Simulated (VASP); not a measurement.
# Geometry relaxation, with input and output: Ag (part 2 of 2)

Continued. System: Ag (slab, 3 atoms in the cell). Method: Kohn-Sham DFT of a periodic cell, PBE, VASP PAW PBE potentials, recommended, no spin polarisation (VASP 6.6.1); cutoff 240 eV, 13×13×1 k-mesh, methfessel-paxton of 0.1 eV. 

Geometry of the input (Å; fractional positions):
```
1.4614  2.5312  0.0000
-2.9228  -0.0000  0.0000
0.0000  0.0000  24.5827
Ag 0.6667  0.3333  0.4038
Ag 0.3333  0.6667  0.5000
Ag 0.0000  1.0000  0.5962
```

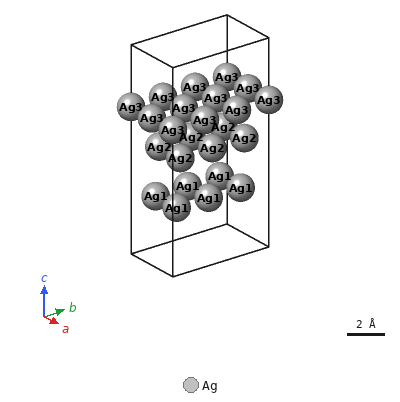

*The geometry at step 3, counting from 0 (spheres-only view of the 2 × 3 repeat of the cell, with the vacuum cut short, seen slightly off an axis; atoms are numbered from 1 in the order of the input).*

**Parts of OUTCAR, continued**
```
  FREE ENERGIE OF THE ION-ELECTRON SYSTEM (eV)
  ---------------------------------------------------
  free  energy   TOTEN  =        -7.4660459894 eV

  energy  without entropy=       -7.4655807941  energy(sigma->0) =       -7.46589092

--------------------------------------- Ionic step        2  -------------------------------------------

 number of electron      32.9999989 magnetization

------------------------ aborting loop because EDIFF is reached ----------------------------------------

  FORCE on cell =-STRESS in cart. coord.  units (eV):
  Direction    XX          YY          ZZ          XY          YZ          ZX
  --------------------------------------------------------------------------------------
  -------------------------------------------------------------------------------------
  Total       -3.0701854     -3.0701855     -1.8376920     -0.0000000      0.0000000      0.0000000
  in kB      -27.0472535    -27.0472543    -16.1894207     -0.0000001      0.0000000      0.0000000
  external PRESSURE =     -23.4279762 kB  Pullay stress =       0.0000000 kB

 VOLUME and BASIS-vectors are now :
 -----------------------------------------------------------------------------
  energy-cutoff  :      240.00
  volume of cell :      181.87
      direct lattice vectors                 reciprocal lattice vectors
     1.461388490  2.531199140  0.000000000     0.000000000  0.395069666  0.000000000
    -2.922776970  0.000000000  0.000000000    -0.342140372  0.197534834  0.000000000
     0.000000000  0.000000000 24.582724760     0.000000000  0.000000000  0.040678973

 POSITION                                       TOTAL-FORCE (eV/Angst)
 -----------------------------------------------------------------------------------
      0.00000      1.68747      9.92089         0.000000      0.000000     -0.102105
     -1.46139      0.84373     12.29136        -0.000000      0.000000     -0.000000
     -2.92278      0.00000     14.66184        -0.000000     -0.000000      0.102105
 -----------------------------------------------------------------------------------
    total drift:                               -0.001213     -0.000700      0.000704

  FREE ENERGIE OF THE ION-ELECTRON SYSTEM (eV)
  ---------------------------------------------------
  free  energy   TOTEN  =        -7.4675752176 eV

  energy  without entropy=       -7.4670308382  energy(sigma->0) =       -7.46739376

--------------------------------------- Ionic step        3  -------------------------------------------

 number of electron      32.9999988 magnetization

------------------------ aborting loop because EDIFF is reached ----------------------------------------

  FORCE on cell =-STRESS in cart. coord.  units (eV):
  Direction    XX          YY          ZZ          XY          YZ          ZX
  --------------------------------------------------------------------------------------
  -------------------------------------------------------------------------------------
  Total       -3.1098791     -3.1098791     -1.9578705     -0.0000000      0.0000000      0.0000000
  in kB      -27.3969409    -27.3969417    -17.2481507     -0.0000001      0.0000000      0.0000000
  external PRESSURE =     -24.0140111 kB  Pullay stress =       0.0000000 kB

 VOLUME and BASIS-vectors are now :
 -----------------------------------------------------------------------------
  energy-cutoff  :      240.00
  volume of cell :      181.87
      direct lattice vectors                 reciprocal lattice vectors
     1.461388490  2.531199140  0.000000000     0.000000000  0.395069666  0.000000000
    -2.922776970  0.000000000  0.000000000    -0.342140372  0.197534834  0.000000000
     0.000000000  0.000000000 24.582724760     0.000000000  0.000000000  0.040678973

 POSITION                                       TOTAL-FORCE (eV/Angst)
 -----------------------------------------------------------------------------------
      0.00000      1.68747      9.91290         0.000000      0.000000     -0.080709
     -1.46139      0.84373     12.29136        -0.000000      0.000000      0.000000
      0.00000      0.00000     14.66982        -0.000000     -0.000000      0.080709
 -----------------------------------------------------------------------------------
    total drift:                               -0.001214     -0.000701      0.000536

  FREE ENERGIE OF THE ION-ELECTRON SYSTEM (eV)
  ---------------------------------------------------
  free  energy   TOTEN  =        -7.4691219915 eV

  energy  without entropy=       -7.4685137586  energy(sigma->0) =       -7.46891925

--------------------------------------- Ionic step        4  -------------------------------------------

 number of electron      32.9999988 magnetization

------------------------ aborting loop because EDIFF is reached ----------------------------------------

  FORCE on cell =-STRESS in cart. coord.  units (eV):
  Direction    XX          YY          ZZ          XY          YZ          ZX
  --------------------------------------------------------------------------------------
  -------------------------------------------------------------------------------------
  Total       -3.1841328     -3.1841329     -2.1870863     -0.0000000      0.0000000      0.0000000
  in kB      -28.0510901    -28.0510909    -19.2674608     -0.0000001      0.0000000      0.0000000
  external PRESSURE =     -25.1232139 kB  Pullay stress =       0.0000000 kB

 VOLUME and BASIS-vectors are now :
 -----------------------------------------------------------------------------
  energy-cutoff  :      240.00
  volume of cell :      181.87
      direct lattice vectors                 reciprocal lattice vectors
     1.461388490  2.531199140  0.000000000     0.000000000  0.395069666  0.000000000
    -2.922776970  0.000000000  0.000000000    -0.342140372  0.197534834  0.000000000
     0.000000000  0.000000000 24.582724760     0.000000000  0.000000000  0.040678973

 POSITION                                       TOTAL-FORCE (eV/Angst)
 -----------------------------------------------------------------------------------
      0.00000      1.68747      9.89693         0.000000      0.000000     -0.030713
     -1.46139      0.84373     12.29136        -0.000000     -0.000000     -0.000000
     -2.92278      0.00000     14.68579        -0.000000     -0.000000      0.030713
 -----------------------------------------------------------------------------------
    total drift:                               -0.001216     -0.000702      0.000560

  FREE ENERGIE OF THE ION-ELECTRON SYSTEM (eV)
  ---------------------------------------------------
  free  energy   TOTEN  =        -7.4709967065 eV

  energy  without entropy=       -7.4703593146  energy(sigma->0) =       -7.47078424

--------------------------------------- Ionic step        5  -------------------------------------------

 number of electron      32.9999990 magnetization

------------------------ aborting loop because EDIFF is reached ----------------------------------------

  FORCE on cell =-STRESS in cart. coord.  units (eV):
  Direction    XX          YY          ZZ          XY          YZ          ZX
  --------------------------------------------------------------------------------------
  -------------------------------------------------------------------------------------
  Total       -3.3213790     -3.3213791     -2.6213691     -0.0000000      0.0000000      0.0000000
  in kB      -29.2601810    -29.2601818    -23.0933402     -0.0000001      0.0000000      0.0000000
  external PRESSURE =     -27.2045676 kB  Pullay stress =       0.0000000 kB

 VOLUME and BASIS-vectors are now :
 -----------------------------------------------------------------------------
  energy-cutoff  :      240.00
  volume of cell :      181.87
      direct lattice vectors                 reciprocal lattice vectors
     1.461388490  2.531199140  0.000000000     0.000000000  0.395069666  0.000000000
    -2.922776970  0.000000000  0.000000000    -0.342140372  0.197534834  0.000000000
     0.000000000  0.000000000 24.582724760     0.000000000  0.000000000  0.040678973

 POSITION                                       TOTAL-FORCE (eV/Angst)
 -----------------------------------------------------------------------------------
      0.00000      1.68747      9.86499         0.000000      0.000000      0.060369
     -1.46139      0.84373     12.29136        -0.000000     -0.000000     -0.000000
      0.00000      0.00000     14.71773        -0.000000     -0.000000     -0.060369
 -----------------------------------------------------------------------------------
    total drift:                               -0.001219     -0.000704      0.001082

  FREE ENERGIE OF THE ION-ELECTRON SYSTEM (eV)
  ---------------------------------------------------
  free  energy   TOTEN  =        -7.4701223125 eV

  energy  without entropy=       -7.4697697082  energy(sigma->0) =       -7.47000478

--------------------------------------- Ionic step        6  -------------------------------------------

 number of electron      32.9999989 magnetization

 dipolmoment           0.000000      0.000000      0.000007 electrons x Angstroem

 Free energy of the ion-electron system (eV)
  ---------------------------------------------------
  ext. energy  EPLUGINS =         0.00000000
  ---------------------------------------------------
  free energy    TOTEN  =        -7.47137389 eV

  energy without entropy =       -7.47079905  energy(sigma->0) =       -7.47118228

 E-fermi :  -0.8319     XC(G=0):  -4.2287

 val. band max:       -0.8616873986   @ k =   0.2308   0.0000   0.0000
 cond. band min:      -0.5639309703   @ k =   0.2308   0.2308   0.0000
 fundamental gap:      0.2977564283
 Fermi energy:        -0.8318823487

 k-point     1 :       0.0000    0.0000    0.0000
  band No.  band energies     occupation
      1      -7.7892      2.00000
      2      -6.8804      2.00000
      3      -6.7751      2.00000
      4      -5.5638      2.00000
      5      -5.5045      2.00000
      6      -5.5045      2.00000
      7      -5.3378      2.00000
      8      -5.3378      2.00000
      9      -5.2305      2.00000
     10      -5.2305      2.00000
     11      -4.8572      2.00000
     12      -4.5623      2.00000
     13      -4.5623      2.00000
     14      -4.2621      2.00000
     15      -4.2621      2.00000
     16      -3.9596      2.00000
     17      -3.9596      2.00000
     18      -2.2307      2.00000
     19      -0.4494     -0.00000
     20       3.1816      0.00000

 k-point     2 :       0.0769    0.0000    0.0000
  band No.  band energies     occupation
      1      -7.6333      2.00000
      2      -6.7780      2.00000
      3      -6.6385      2.00000
      4      -5.5596      2.00000
      5      -5.5579      2.00000
      6      -5.4285      2.00000
      7      -5.4224      2.00000
      8      -5.2776      2.00000
      9      -5.2551      2.00000
     10      -5.1522      2.00000
     11      -4.9819      2.00000
     12      -4.5887      2.00000
     13      -4.5271      2.00000
     14      -4.3503      2.00000
     15      -4.2636      2.00000
     16      -3.9769      2.00000
     17      -3.9561      2.00000
     18      -2.0395      2.00000
     19      -0.1489     -0.00000
     20       3.3060      0.00000

 k-point     3 :       0.1538    0.0000    0.0000
  band No.  band energies     occupation
      1      -7.2106      2.00000
      2      -6.5352      2.00000
      3      -6.3038      2.00000
      4      -5.7030      2.00000
      5      -5.6505      2.00000
      6      -5.5135      2.00000
      7      -5.2463      2.00000
      8      -5.2223      2.00000
      9      -5.1636      2.00000
     10      -5.1295      2.00000
     11      -4.9289      2.00000
     12      -4.6751      2.00000
     13      -4.6190      2.00000
     14      -4.5234      2.00000
     15      -4.2764      2.00000
     16      -3.9475      2.00000
     17      -3.7965      2.00000
     18      -1.5520      2.00000
     19       0.6259     -0.00000
     20       3.6783      0.00000

 k-point     4 :       0.2308    0.0000    0.0000
  band No.  band energies     occupation
      1      -6.7464      2.00000
      2      -6.4097      2.00000
      3      -6.0835      2.00000
      4      -5.9604      2.00000
      5      -5.7022      2.00000
      6      -5.4679      2.00000
      7      -5.1349      2.00000
      8      -5.0935      2.00000
      9      -5.0124      2.00000
     10      -4.8789      2.00000
     11      -4.8088      2.00000
     12      -4.6098      2.00000
     13      -4.5968      2.00000
     14      -4.5108      2.00000
     15      -4.2915      2.00000
     16      -3.9403      2.00000
     17      -3.3583      2.00000
     18      -0.8617      1.48048
     19       1.6859      0.00000
     20       4.2988      0.00000

 k-point     5 :       0.3077    0.0000    0.0000
  band No.  band energies     occupation
      1      -6.6411      2.00000
      2      -6.4832      2.00000
      3      -6.3038      2.00000
      4      -6.1491      2.00000
      5      -5.5727      2.00000
      6      -5.4677      2.00000
      7      -5.1411      2.00000
      8      -5.1156      2.00000
      9      -4.6014      2.00000
     10      -4.5777      2.00000
     11      -4.5094      2.00000
     12      -4.3107      2.00000
     13      -4.2205      2.00000
     14      -4.1679      2.00000
     15      -4.0613      2.00000
     16      -3.9219      2.00000
     17      -2.5707      2.00000
     18       0.0321     -0.00000
     19       2.9129      0.00000
     20       5.1627      0.00000

 [... the levels of 15 k-points are left out ...]

 k-point    21 :       0.3077    0.3077    0.0000
  band No.  band energies     occupation
      1      -6.2593      2.00000
      2      -6.1601      2.00000
      3      -6.0468      2.00000
      4      -5.9152      2.00000
      5      -5.6446      2.00000
      6      -5.4163      2.00000
      7      -5.2020      2.00000
      8      -5.1824      2.00000
      9      -5.0242      2.00000
     10      -4.9904      2.00000
     11      -4.6672      2.00000
     12      -4.5571      2.00000
     13      -4.1422      2.00000
     14      -4.0665      2.00000
     15      -3.9428      2.00000
     16       1.4706      0.00000
     17       2.8134      0.00000
     18       3.3613      0.00000
     19       3.4539      0.00000
     20       4.8851      0.00000

------------------------ aborting loop because EDIFF is reached ----------------------------------------

 vacuum level on the upper side and lower side of the slab       (xc-potential included)        -0.268        -0.268

  FORCE on cell =-STRESS in cart. coord.  units (eV):
  Direction    XX          YY          ZZ          XY          YZ          ZX
  --------------------------------------------------------------------------------------
  -------------------------------------------------------------------------------------
  Total       -3.2356716     -3.2356717     -2.3404103     -0.0000000      0.0000000      0.0000000
  in kB      -28.5051292    -28.5051300    -20.6181921     -0.0000001      0.0000000      0.0000000
  external PRESSURE =     -25.8761504 kB  Pullay stress =       0.0000000 kB

 VOLUME and BASIS-vectors are now :
 -----------------------------------------------------------------------------
  energy-cutoff  :      240.00
  volume of cell :      181.87
      direct lattice vectors                 reciprocal lattice vectors
     1.461388490  2.531199140  0.000000000     0.000000000  0.395069666  0.000000000
    -2.922776970  0.000000000  0.000000000    -0.342140372  0.197534834  0.000000000
     0.000000000  0.000000000 24.582724760     0.000000000  0.000000000  0.040678973

 POSITION                                       TOTAL-FORCE (eV/Angst)
 -----------------------------------------------------------------------------------
      0.00000      1.68747      9.88616        -0.000000     -0.000000     -0.006566
     -1.46139      0.84373     12.29136         0.000000      0.000000      0.000000
     -0.00000      0.00000     14.69656         0.000000      0.000000      0.006566
 -----------------------------------------------------------------------------------
    total drift:                               -0.001217     -0.000702      0.000897

  FREE ENERGIE OF THE ION-ELECTRON SYSTEM (eV)
  ---------------------------------------------------
  free  energy   TOTEN  =        -7.4713738913 eV

  energy  without entropy=       -7.4707990502  energy(sigma->0) =       -7.47118228

 reached required accuracy - stopping structural energy minimisation

 vacuum level on the upper side and lower side of the slab         3.419         3.419
```

**CONTCAR**
```
Ag
   1.00000000000000
     1.4613884900000000    2.5311991400000000    0.0000000000000000
    -2.9227769700000001    0.0000000000000000    0.0000000000000000
     0.0000000000000000    0.0000000000000000   24.5827247600000014
  Ag
     3
Direct
     0.6666669999999968    0.3333330000000032    0.4021589436520360
     0.3333340000000007    0.6666659999999993    0.5000000000000000
     0.0000000000000000    0.0000000000000000    0.5978410563479639

  0.00000000E+00  0.00000000E+00  0.00000000E+00
  0.00000000E+00  0.00000000E+00  0.00000000E+00
  0.00000000E+00  0.00000000E+00  0.00000000E+00
```

**Trajectory as extended XYZ (Å, eV, eV/Å), 6 frames, from step=0 to step=5**
```
3
Lattice="1.4614 2.5312 0.0000 -2.9228 0.0000 0.0000 0.0000 0.0000 24.5827" Properties=species:S:1:pos:R:3:forces:R:3 step=0 energy=-7.46605
Ag    0.0000    1.6875    9.9272    0.0000   0.0000  -0.1314
Ag   -1.4614    0.8437   12.2914    0.0000   0.0000   0.0000
Ag    0.0000    0.0000   14.6555    0.0000   0.0000   0.1314
3
Lattice="1.4614 2.5312 0.0000 -2.9228 0.0000 0.0000 0.0000 0.0000 24.5827" Properties=species:S:1:pos:R:3:forces:R:3 step=1 energy=-7.46758
Ag    0.0000    1.6875    9.9209    0.0000   0.0000  -0.1021
Ag   -1.4614    0.8437   12.2914    0.0000   0.0000   0.0000
Ag   -2.9228    0.0000   14.6618    0.0000   0.0000   0.1021
3
Lattice="1.4614 2.5312 0.0000 -2.9228 0.0000 0.0000 0.0000 0.0000 24.5827" Properties=species:S:1:pos:R:3:forces:R:3 step=2 energy=-7.46912
Ag    0.0000    1.6875    9.9129    0.0000   0.0000  -0.0807
Ag   -1.4614    0.8437   12.2914    0.0000   0.0000   0.0000
Ag    0.0000    0.0000   14.6698    0.0000   0.0000   0.0807
3
Lattice="1.4614 2.5312 0.0000 -2.9228 0.0000 0.0000 0.0000 0.0000 24.5827" Properties=species:S:1:pos:R:3:forces:R:3 step=3 energy=-7.47100
Ag    0.0000    1.6875    9.8969    0.0000   0.0000  -0.0307
Ag   -1.4614    0.8437   12.2914    0.0000   0.0000   0.0000
Ag   -2.9228    0.0000   14.6858    0.0000   0.0000   0.0307
3
Lattice="1.4614 2.5312 0.0000 -2.9228 0.0000 0.0000 0.0000 0.0000 24.5827" Properties=species:S:1:pos:R:3:forces:R:3 step=4 energy=-7.47012
Ag    0.0000    1.6875    9.8650    0.0000   0.0000   0.0604
Ag   -1.4614    0.8437   12.2914    0.0000   0.0000   0.0000
Ag    0.0000    0.0000   14.7177    0.0000   0.0000  -0.0604
3
Lattice="1.4614 2.5312 0.0000 -2.9228 0.0000 0.0000 0.0000 0.0000 24.5827" Properties=species:S:1:pos:R:3:forces:R:3 step=5 energy=-7.47137
Ag    0.0000    1.6875    9.8862    0.0000   0.0000  -0.0066
Ag   -1.4614    0.8437   12.2914    0.0000   0.0000   0.0000
Ag    0.0000    0.0000   14.6966    0.0000   0.0000   0.0066
```

**Results in brief**

| quantity | value |
| --- | --- |
| outcome | converged |
| electrons treated | 33 |
| free energy | −7.4714 eV |
| Fermi energy | −0.832 eV |
| gap on the k-point mesh | none (metallic) |
| final volume | 181.87 Å³ |
| largest force (length of the vector) at the end | 0.007 eV/Å |
| hardware | 2 threads of Intel Xeon (Granite Rapids), 64 GiB of memory available, shared host |
| wall time | 32 s (CPU time 64 s) |
| peak memory | 0.17 GiB |

Refining the calculation:

A setting needs another look in the VASP run above. ENCUT = 240 eV lies below the default cutoff (ENMAX) of the Ag potential. An incomplete basis shows most in the stress, where it acts as a false pressure (Pulay stress), and so also in a relaxed cell. The usual choice for stresses is about 1.3 times the largest ENMAX.

The run was repeated with this line in the INCAR, and nothing else changed:

```
ENCUT = 330
```

|  | first run | second run |
| --- | --- | --- |
| pressure (GPa) | -2.59 | -0.82 |
| work function, upper side (eV) | 4.25 | 4.50 |

With the change the pressure rises by 1.77 GPa and the upper work function rises by 0.25 eV. As far as this setting goes, the second run's values are the better ones. The other settings and the input cell are as before, and weren't tested.

Both runs used VASP 6.6.1, the later one in a build with local bug fixes that don't change this comparison. The second took 44 s on one core of an Intel Xeon 6975P-C, on a shared host.

The run was started with:

```sh
cat potpaw_PBE.64/Ag/POTCAR > POTCAR
mpirun -np 2 vasp_std > vasp.out
```
